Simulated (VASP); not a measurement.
## Be₃CdTe₄: geometry relaxation (part 3 of 4)

Be₃CdTe₄ (P1, 8 atoms in the cell); Kohn-Sham DFT of a periodic cell, PBE, VASP PAW PBE potentials, recommended, no spin polarisation (VASP 6.6.1); cutoff 520 eV, 4×4×2 k-mesh, Gaussian smearing of 0.05 eV. The structure was built on a prototype by a generator; it need not be a known phase.

Geometry of the input (Å; fractional positions):
```
4.1327  -0.0257  -0.0256
-0.0257  4.0854  0.0542
-0.0747  0.1584  12.1870
Be 0.9727  0.9936  0.5147
Be 0.4859  0.5050  0.7294
Be 0.5006  0.5241  0.2774
Cd 0.9820  0.0028  0.9896
Te 0.0144  0.4795  0.6155
Te 0.4920  0.9746  0.3792
Te 0.5337  0.0166  0.8371
Te 0.9957  0.4833  0.1505
```

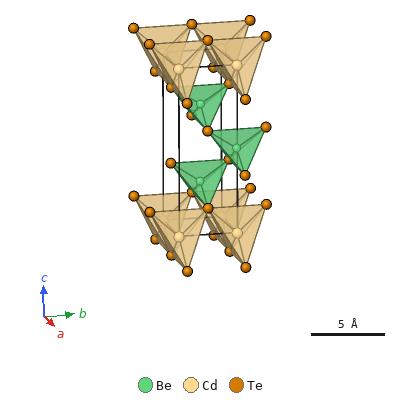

*The geometry at step 6, counting from 0 (polyhedral view of the cell of the calculation, seen slightly off an axis; polyhedra are completed across the faces of the cell).*

### Parts of OUTCAR, continued
```
 -----------------------------------------------------------------------------------
      4.12532      4.13061      5.98011         0.009332      0.015263      0.010658
      2.06409      2.07462      8.73769        -0.002491     -0.013101      0.006885
      2.05548      2.05607      3.23183         0.008154      0.009678     -0.000982
      0.00498      4.13992     11.98565        -0.017099      0.006095     -0.002211
      4.13594      2.06169      7.35393         0.007851      0.002234      0.008994
      2.05220      4.13365      4.60913         0.013926     -0.008992      0.003007
      2.07424      4.14870     10.08238        -0.008643     -0.019559     -0.035204
      4.13314      2.05894      1.89299        -0.011030      0.008383      0.008853
 -----------------------------------------------------------------------------------
    total drift:                                0.019229      0.027384      0.002720

  FREE ENERGIE OF THE ION-ELECTRON SYSTEM (eV)
  ---------------------------------------------------
  free  energy   TOTEN  =       -27.2372411751 eV

  energy  without entropy=      -27.2372411751  energy(sigma->0) =      -27.23724118

--------------------------------------- Ionic step       19  -------------------------------------------

 number of electron      42.0000026 magnetization

 Free energy of the ion-electron system (eV)
  ---------------------------------------------------
  ext. energy  EPLUGINS =         0.00000000
  ---------------------------------------------------
  free energy    TOTEN  =       -27.23754354 eV

  energy without entropy =      -27.23754354  energy(sigma->0) =      -27.23754354

 E-fermi :   4.3904     XC(G=0):  -8.8411

 val. band max:        4.1683718519   @ k =   0.0000   0.0000   0.0000
 cond. band min:       5.9792933542   @ k =   0.0000   0.0000   0.5000
 fundamental gap:      1.8109215023
 Fermi energy:         4.3904340632

 k-point     1 :       0.0000    0.0000    0.0000
  band No.  band energies     occupation
      1      -7.8632      2.00000
      2      -7.3697      2.00000
      3      -7.0105      2.00000
      4      -6.3481      2.00000
      5      -4.2881      2.00000
      6      -4.2870      2.00000
      7      -4.2129      2.00000
      8      -4.1782      2.00000
      9      -4.1088      2.00000
     10      -0.8324      2.00000
     11       1.0188      2.00000
     12       1.2169      2.00000
     13       1.4375      2.00000
     14       1.4397      2.00000
     15       2.1960      2.00000
     16       2.1986      2.00000
     17       2.8807      2.00000
     18       2.8852      2.00000
     19       3.8202      2.00000
     20       4.1624      2.00000
     21       4.1684      2.00000
     22       6.0160      0.00000
     23       6.2728      0.00000
     24       6.3927      0.00000
     25       6.7997      0.00000
     26       6.9298      0.00000

 k-point     2 :       0.2500   -0.0000    0.0000
  band No.  band energies     occupation
      1      -7.5432      2.00000
      2      -7.1490      2.00000
      3      -6.8625      2.00000
      4      -6.3927      2.00000
      5      -4.2930      2.00000
      6      -4.2808      2.00000
      7      -4.1341      2.00000
      8      -4.1185      2.00000
      9      -4.1113      2.00000
     10      -0.5381      2.00000
     11      -0.2198      2.00000
     12      -0.0415      2.00000
     13       0.7097      2.00000
     14       1.7972      2.00000
     15       1.8658      2.00000
     16       2.4127      2.00000
     17       2.4525      2.00000
     18       2.6342      2.00000
     19       2.9940      2.00000
     20       3.1875      2.00000
     21       4.0064      2.00000
     22       6.6124      0.00000
     23       6.9193      0.00000
     24       7.1626      0.00000
     25       7.4123      0.00000
     26       8.0324      0.00000

 k-point     3 :       0.5000   -0.0000    0.0000
  band No.  band energies     occupation
      1      -6.8855      2.00000
      2      -6.8146      2.00000
      3      -6.7938      2.00000
      4      -6.7597      2.00000
      5      -4.2734      2.00000
      6      -4.2696      2.00000
      7      -4.1592      2.00000
      8      -4.0335      2.00000
      9      -4.0279      2.00000
     10      -1.0732      2.00000
     11      -1.0572      2.00000
     12      -0.1110      2.00000
     13       0.0798      2.00000
     14       0.9715      2.00000
     15       1.4274      2.00000
     16       2.6186      2.00000
     17       2.6347      2.00000
     18       2.6715      2.00000
     19       3.0152      2.00000
     20       3.0285      2.00000
     21       3.8334      2.00000
     22       6.1379      0.00000
     23       6.5797      0.00000
     24       7.3471      0.00000
     25       7.5771      0.00000
     26       8.1177      0.00000

 k-point     4 :      -0.0000    0.2500   -0.0000
  band No.  band energies     occupation
      1      -7.5439      2.00000
      2      -7.1497      2.00000
      3      -6.8624      2.00000
      4      -6.3930      2.00000
      5      -4.2934      2.00000
      6      -4.2796      2.00000
      7      -4.1341      2.00000
      8      -4.1186      2.00000
      9      -4.1118      2.00000
     10      -0.5408      2.00000
     11      -0.2163      2.00000
     12      -0.0421      2.00000
     13       0.7099      2.00000
     14       1.7966      2.00000
     15       1.8649      2.00000
     16       2.4114      2.00000
     17       2.4548      2.00000
     18       2.6311      2.00000
     19       2.9955      2.00000
     20       3.1875      2.00000
     21       4.0130      2.00000
     22       6.6139      0.00000
     23       6.9223      0.00000
     24       7.1607      0.00000
     25       7.4153      0.00000
     26       8.0317      0.00000

 k-point     5 :       0.2500    0.2500   -0.0000
  band No.  band energies     occupation
      1      -7.2494      2.00000
      2      -6.9460      2.00000
      3      -6.7202      2.00000
      4      -6.3710      2.00000
      5      -4.2590      2.00000
      6      -4.2512      2.00000
      7      -4.1701      2.00000
      8      -4.0751      2.00000
      9      -4.0407      2.00000
     10      -0.3940      2.00000
     11      -0.1993      2.00000
     12      -0.0226      2.00000
     13       0.6251      2.00000
     14       0.8808      2.00000
     15       1.1291      2.00000
     16       1.3172      2.00000
     17       1.5623      2.00000
     18       2.5279      2.00000
     19       2.5929      2.00000
     20       2.9779      2.00000
     21       3.1918      2.00000
     22       6.7098      0.00000
     23       6.8159      0.00000
     24       7.7015      0.00000
     25       8.3381      0.00000
     26       8.8869      0.00000

 [... the levels of 14 k-points are left out ...]

 k-point    20 :       0.5000    0.5000    0.5000
  band No.  band energies     occupation
      1      -6.5291      2.00000
      2      -6.5174      2.00000
      3      -6.3719      2.00000
      4      -6.3673      2.00000
      5      -4.2440      2.00000
      6      -4.1721      2.00000
      7      -4.1322      2.00000
      8      -3.9274      2.00000
      9      -3.9262      2.00000
     10      -0.8485      2.00000
     11      -0.7557      2.00000
     12      -0.5820      2.00000
     13      -0.0782      2.00000
     14       0.9707      2.00000
     15       1.2269      2.00000
     16       1.2667      2.00000
     17       1.2700      2.00000
     18       1.4317      2.00000
     19       1.4520      2.00000
     20       1.6136      2.00000
     21       1.6199      2.00000
     22       6.5105      0.00000
     23       7.0187      0.00000
     24       7.0262      0.00000
     25       7.1520      0.00000
     26       7.1597      0.00000

------------------------ aborting loop because EDIFF is reached ----------------------------------------

  FORCE on cell =-STRESS in cart. coord.  units (eV):
  Direction    XX          YY          ZZ          XY          YZ          ZX
  --------------------------------------------------------------------------------------
  -------------------------------------------------------------------------------------
  Total        0.0237771      0.0043772      0.0646962      0.0005150     -0.0143219     -0.0133430
  in kB        0.1846289      0.0339890      0.5023656      0.0039992     -0.1112095     -0.1036086
  external PRESSURE =       0.2403279 kB  Pullay stress =       0.0000000 kB

 VOLUME and BASIS-vectors are now :
 -----------------------------------------------------------------------------
  energy-cutoff  :      520.00
  volume of cell :      206.33
      direct lattice vectors                 reciprocal lattice vectors
     4.147727911 -0.003396129 -0.001250584     0.241095927  0.000087112  0.000006842
    -0.001499145  4.149267836 -0.002222341     0.000197336  0.241006450  0.000006213
    -0.000340111 -0.000308811 11.989140973     0.000025185  0.000044683  0.083408813

 POSITION                                       TOTAL-FORCE (eV/Angst)
 -----------------------------------------------------------------------------------
      4.12678      4.13163      5.97903         0.006430      0.010203      0.000595
      2.06205      2.06981      8.73474        -0.001531     -0.012885      0.004072
      2.05435      2.05557      3.22996         0.010421      0.006537      0.001151
     -0.00036      4.13930     11.98039         0.000058     -0.005258      0.007095
      4.13462      2.06104      7.35228         0.001725     -0.007990     -0.008301
      2.05351      4.13215      4.60740         0.006286      0.000971     -0.001155
      2.06996      4.14323     10.07687        -0.012956     -0.006069     -0.003110
      4.13199      2.05929      1.89124        -0.010434      0.014492     -0.000347
 -----------------------------------------------------------------------------------
    total drift:                                0.026964      0.008235      0.021848

  FREE ENERGIE OF THE ION-ELECTRON SYSTEM (eV)
  ---------------------------------------------------
  free  energy   TOTEN  =       -27.2375435374 eV

  energy  without entropy=      -27.2375435374  energy(sigma->0) =      -27.23754354

 reached required accuracy - stopping structural energy minimisation
```

### CONTCAR
```
Be3CdTe4
   1.00000000000000
     4.1477279109042238   -0.0033961287155107   -0.0012505837318149
    -0.0014991451747427    4.1492678359843564   -0.0022223413472605
    -0.0003401112291582   -0.0003088107847760   11.9891409725396016
  Be              Cd              Te
     3     1     4
Direct
     0.9953503074196697    0.9966011638823371    0.4989926997111679
     0.4973929670156481    0.4992988311988996    0.7286983045630059
     0.4954970456447330    0.4958299971183407    0.2695506563896103
     0.0003551015748718    0.9976731115762200    0.9994547481315368
     0.9970693430630710    0.4975847547869149    0.6134411601189625
     0.4954854511419744    0.9963087481721271    0.3845337726264146
     0.4994890614508986    0.9990173590310135    0.8407368500500096
     0.9963985026891219    0.4971294642341288    0.1579420784092929

  0.00000000E+00  0.00000000E+00  0.00000000E+00
  0.00000000E+00  0.00000000E+00  0.00000000E+00
  0.00000000E+00  0.00000000E+00  0.00000000E+00
  0.00000000E+00  0.00000000E+00  0.00000000E+00
  0.00000000E+00  0.00000000E+00  0.00000000E+00
  0.00000000E+00  0.00000000E+00  0.00000000E+00
  0.00000000E+00  0.00000000E+00  0.00000000E+00
  0.00000000E+00  0.00000000E+00  0.00000000E+00
```

### Trajectory as extended XYZ (Å, eV, eV/Å), 19 frames, from step=0 to step=18
```
8
Lattice="4.1327 -0.0257 -0.0256 -0.0257 4.0854 0.0542 -0.0747 0.1584 12.1870" Properties=species:S:1:pos:R:3:forces:R:3 step=0 energy=-26.53611
Be    3.9559    4.1158    6.3017    0.2204  -0.4467  -1.3194
Be    1.9407    2.1664    8.9045    0.6863   0.2682   0.0541
Be    2.0348    2.1722    3.3961    0.0054  -1.4668  -1.4114
Cd    3.9845    0.1428   12.0354    1.0680  -0.2007   0.9887
Te    0.0010    2.0562    7.5262   -0.6247   0.4861   0.2375
Te    1.9798    4.0292    4.6609   -0.0521   1.5249   1.5235
Te    2.1426    0.1866   10.1886   -1.3707  -0.5671  -0.5070
Te    4.0913    1.9727    1.8353    0.0674   0.4021   0.4340
8
Lattice="4.1490 -0.0219 0.0292 -0.0208 4.1718 0.0499 0.0870 0.1492 12.2457" Properties=species:S:1:pos:R:3:forces:R:3 step=1 energy=-27.06254
Be    4.0697    4.1786    6.3172    0.2791  -0.0127  -0.6543
Be    2.1023    2.2183    8.9749    0.2655   0.0421  -0.0901
Be    2.0897    2.1446    3.3693   -0.0696  -0.2194  -0.2911
Cd    4.2129    0.1278   12.1959    0.2673  -0.0832   0.1996
Te    0.0730    2.1159    7.5722   -0.3302   0.1821   0.0271
Te    2.0525    4.1867    4.7798   -0.0853   0.1795   0.3021
Te    2.2201    0.1544   10.2415   -0.4242  -0.2677   0.2588
Te    4.1378    2.0366    1.9177    0.0975   0.1794   0.2478
8
Lattice="4.1542 -0.0207 0.0464 -0.0193 4.1989 0.0486 0.1378 0.1463 12.2642" Properties=species:S:1:pos:R:3:forces:R:3 step=2 energy=-27.08667
Be    4.1054    4.1983    6.3220    0.2638   0.0740  -0.4547
Be    2.1531    2.2347    8.9970    0.1342  -0.0203  -0.1121
Be    2.1069    2.1358    3.3608   -0.1012  -0.0314  -0.0578
Cd    4.2655    4.3220   12.2950    0.1022  -0.0506   0.0485
Te    0.0957    2.1347    7.5866   -0.2082   0.1244  -0.0502
Te    2.0754    4.2364    4.8171   -0.0935  -0.0540   0.0457
Te    2.2443    0.1442   10.2580   -0.2222  -0.1688   0.3970
Te    4.1524    2.0567    1.9436    0.1248   0.1267   0.1837
8
Lattice="4.1142 -0.0123 0.0339 -0.0106 4.1605 0.0149 0.1018 0.0493 12.0512" Properties=species:S:1:pos:R:3:forces:R:3 step=3 energy=-27.18104
Be    4.0720    4.1197    6.1348    0.1976   0.0946  -0.2203
Be    2.1239    2.1498    8.8130   -0.0016  -0.1274  -0.0469
Be    2.0764    2.0809    3.2658   -0.0907   0.0357   0.0880
Cd    0.0982    4.2035   12.0137   -0.0010  -0.0712   0.0383
Te    0.0618    2.0665    7.4382   -0.0936   0.0702  -0.1230
Te    2.0559    0.0138    4.6947   -0.0437  -0.1295  -0.2015
Te    2.1712    0.0538   10.0897   -0.0733   0.0207   0.3124
Te    4.1183    2.0412    1.8949    0.1062   0.1067   0.1530
8
Lattice="4.1044 -0.0102 0.0309 -0.0084 4.1511 0.0067 0.0929 0.0254 11.9988" Properties=species:S:1:pos:R:3:forces:R:3 step=4 energy=-27.18386
Be    4.0638    4.1004    6.0887    0.1743   0.0972  -0.1563
Be    2.1168    2.1289    8.7678   -0.0425  -0.1609  -0.0321
Be    2.0689    2.0675    3.2425   -0.0843   0.0507   0.1274
Cd    0.0950    4.1692   11.9558   -0.0257  -0.0851   0.0424
Te    0.0535    2.0497    7.4017   -0.0487   0.0558  -0.1475
Te    2.0463    0.0080    4.6766   -0.0312  -0.1412  -0.2540
Te    2.1532    0.0315   10.0482   -0.0249   0.0798   0.2787
Te    4.1099    2.0373    1.8828    0.0830   0.1037   0.1416
8
Lattice="4.1300 -0.0049 0.0068 -0.0030 4.1490 -0.0047 0.0232 -0.0075 11.9812" Properties=species:S:1:pos:R:3:forces:R:3 step=5 energy=-27.21284
Be    4.0725    4.0923    6.0279    0.1197   0.0686  -0.1193
Be    2.0824    2.0982    8.7341   -0.0262  -0.1275  -0.0156
Be    2.0598    2.0595    3.2233    0.0082   0.0237   0.0752
Cd    0.0332    4.1288   11.9319    0.0028  -0.0578   0.0605
Te    4.1366    2.0291    7.3840   -0.0259   0.0574  -0.0865
Te    2.0258    4.1418    4.6434    0.0033  -0.0934  -0.1906
Te    2.1007    0.0076   10.0404   -0.0334   0.0481   0.1462
Te    0.0035    2.0495    1.8545   -0.0484   0.0808   0.1302
8
Lattice="4.1568 0.0007 -0.0184 0.0026 4.1468 -0.0166 -0.0496 -0.0418 11.9628" Properties=species:S:1:pos:R:3:forces:R:3 step=6 energy=-27.22110
Be    4.0818    4.0839    5.9643    0.0677   0.0516  -0.0702
Be    2.0465    2.0661    8.6989   -0.0150  -0.0795   0.0146
Be    2.0501    2.0512    3.2032    0.1003   0.0016   0.0389
Cd   -0.0315    4.0865   11.9068    0.0378  -0.0292   0.0874
Te    4.1143    2.0184    7.3333    0.0077   0.0386  -0.0446
Te    2.0132    4.1237    4.6018    0.0557  -0.0448  -0.1315
Te    2.0456   -0.0174   10.0322   -0.0498   0.0240   0.0216
Te    0.0015    2.0515    1.8571   -0.2044   0.0377   0.0838
8
Lattice="4.1534 -0.0000 -0.0152 0.0019 4.1471 -0.0151 -0.0406 -0.0376 11.9651" Properties=species:S:1:pos:R:3:forces:R:3 step=7 energy=-27.22130
Be    4.0806    4.0850    5.9722    0.0718   0.0540  -0.0769
Be    2.0509    2.0701    8.7033   -0.0176  -0.0856   0.0103
Be    2.0513    2.0522    3.2057    0.0877   0.0042   0.0422
Cd   -0.0235    4.0918   11.9099    0.0302  -0.0343   0.0846
Te    4.1171    2.0197    7.3396    0.0091   0.0413  -0.0528
Te    2.0148    4.1259    4.6069    0.0435  -0.0542  -0.1359
Te    2.0525   -0.0143   10.0332   -0.0489   0.0247   0.0366
Te    0.0018    2.0512    1.8568   -0.1757   0.0499   0.0919
8
Lattice="4.1616 0.0014 -0.0058 0.0033 4.1502 -0.0081 -0.0136 -0.0174 11.9872" Properties=species:S:1:pos:R:3:forces:R:3 step=8 energy=-27.22933
Be    4.1114    4.1042    5.9904    0.0261   0.0522  -0.0658
Be    2.0745    2.0795    8.7275   -0.0425  -0.0237   0.0131
Be    2.0675    2.0600    3.2233    0.0072  -0.0033   0.0004
Cd    0.0073    4.1114   11.9455   -0.0314   0.0170   0.0782
Te    4.1415    2.0390    7.3607    0.0214   0.0298  -0.0400
Te    2.0326    4.1328    4.6160    0.0726  -0.0205  -0.0489
Te    2.0744    0.0051   10.0634    0.0073  -0.0335   0.0172
Te    4.1586    2.0624    1.8663   -0.0606  -0.0180   0.0457
8
Lattice="4.1653 0.0020 -0.0016 0.0039 4.1516 -0.0050 -0.0013 -0.0083 11.9972" Properties=species:S:1:pos:R:3:forces:R:3 step=9 energy=-27.22992
Be    4.1253    4.1129    5.9987    0.0031   0.0505  -0.0618
Be    2.0852    2.0838    8.7384   -0.0554   0.0020   0.0144
Be    2.0749    2.0635    3.2312   -0.0312  -0.0072  -0.0177
Cd    0.0213    4.1202   11.9616   -0.0587   0.0372   0.0781
Te    4.1526    2.0477    7.3702    0.0183   0.0176  -0.0394
Te    2.0407    4.1358    4.6200    0.0857   0.0004  -0.0123
Te    2.0844    0.0139   10.0771    0.0355  -0.0681   0.0097
Te    4.1602    2.0675    1.8776    0.0027  -0.0323   0.0290
8
Lattice="4.1528 0.0007 -0.0004 0.0026 4.1455 -0.0035 0.0022 -0.0041 11.9907" Properties=species:S:1:pos:R:3:forces:R:3 step=10 energy=-27.23350
Be    4.1175    4.1135    5.9893    0.0196   0.0379  -0.0316
Be    2.0766    2.0796    8.7360   -0.0336   0.0089   0.0053
Be    2.0689    2.0605    3.2313   -0.0396  -0.0125  -0.0200
Cd    0.0206    4.1192   11.9653   -0.0419   0.0437   0.0481
Te    4.1424    2.0491    7.3628    0.0094   0.0192  -0.0239
Te    2.0416    4.1285    4.6133    0.0506   0.0140  -0.0011
Te    2.0812    0.0129   10.0764    0.0206  -0.0645   0.0035
Te    4.1430    2.0641    1.8847    0.0149  -0.0468   0.0197
8
Lattice="4.1421 -0.0004 0.0007 0.0015 4.1403 -0.0023 0.0053 -0.0005 11.9851" Properties=species:S:1:pos:R:3:forces:R:3 step=11 energy=-27.23422
Be    4.1107    4.1140    5.9813    0.0287   0.0246  -0.0018
Be    2.0692    2.0760    8.7339   -0.0169   0.0129   0.0012
Be    2.0637    2.0579    3.2313   -0.0527  -0.0197  -0.0175
Cd    0.0200    4.1183   11.9684   -0.0339   0.0536   0.0347
Te    4.1336    2.0504    7.3564    0.0013   0.0132  -0.0233
Te    2.0423    4.1221    4.6074    0.0218   0.0264   0.0196
Te    2.0784    0.0120   10.0758    0.0180  -0.0573  -0.0189
Te    4.1283    2.0612    1.8908    0.0337  -0.0537   0.0060
8
Lattice="4.1435 -0.0028 -0.0028 -0.0009 4.1459 -0.0051 -0.0049 -0.0085 12.0106" Properties=species:S:1:pos:R:3:forces:R:3 step=12 energy=-27.23618
Be    4.1101    4.1198    5.9808    0.0390  -0.0019   0.0261
Be    2.0565    2.0701    8.7501    0.0136  -0.0227  -0.0106
Be    2.0561    2.0554    3.2340   -0.0242  -0.0257   0.0040
Cd    0.0025    4.1209   12.0006   -0.0095   0.0143  -0.0016
Te    4.1283    2.0494    7.3611   -0.0071   0.0231   0.0024
Te    2.0439    4.1239    4.6095    0.0057   0.0255   0.0237
Te    2.0721   -0.0035   10.0970   -0.0341  -0.0215  -0.0027
Te    4.1261    2.0562    1.8953    0.0166   0.0088  -0.0412
```

(Continued in part 4 of 4.)

The PBE cell relaxation behind this (8 atoms in its input) needed 12 min on one MPI rank of Intel Xeon Platinum 8375C (Ice Lake). Launch command: `mpirun -np 1 vasp_std > vasp.out`. The host was shared, so the time is rough.

Refining the calculation:

The output of the VASP run above holds a warning:

```
You have a (more or less) 'small supercell' and for smaller cells
it is recommended to use the reciprocal-space projection scheme!
The real-space optimization is not efficient for small cells and it
is also less accurate ...
Therefore, set LREAL=.FALSE. in the INCAR file.
```

LREAL = Auto evaluates the projectors on a real-space grid. That approximation is meant to save time in large cells, and LREAL = .FALSE. avoids its error.

The run was repeated with this line in the INCAR, all else as before:

```
LREAL = .FALSE.
```

The warning no longer appears.

|  | first run | second run |
| --- | --- | --- |
| energy per atom, σ → 0 (eV) | -3.4047 | -3.4042 |
| relaxed volume per atom (Å³) | 25.79 | 25.85 |

Here the values hardly move, which could only be known by checking.

Both runs used VASP 6.6.1, the later one in a build with local bug fixes. The second took 292 s on one core of an Intel Xeon 6975P-C, on a shared host.
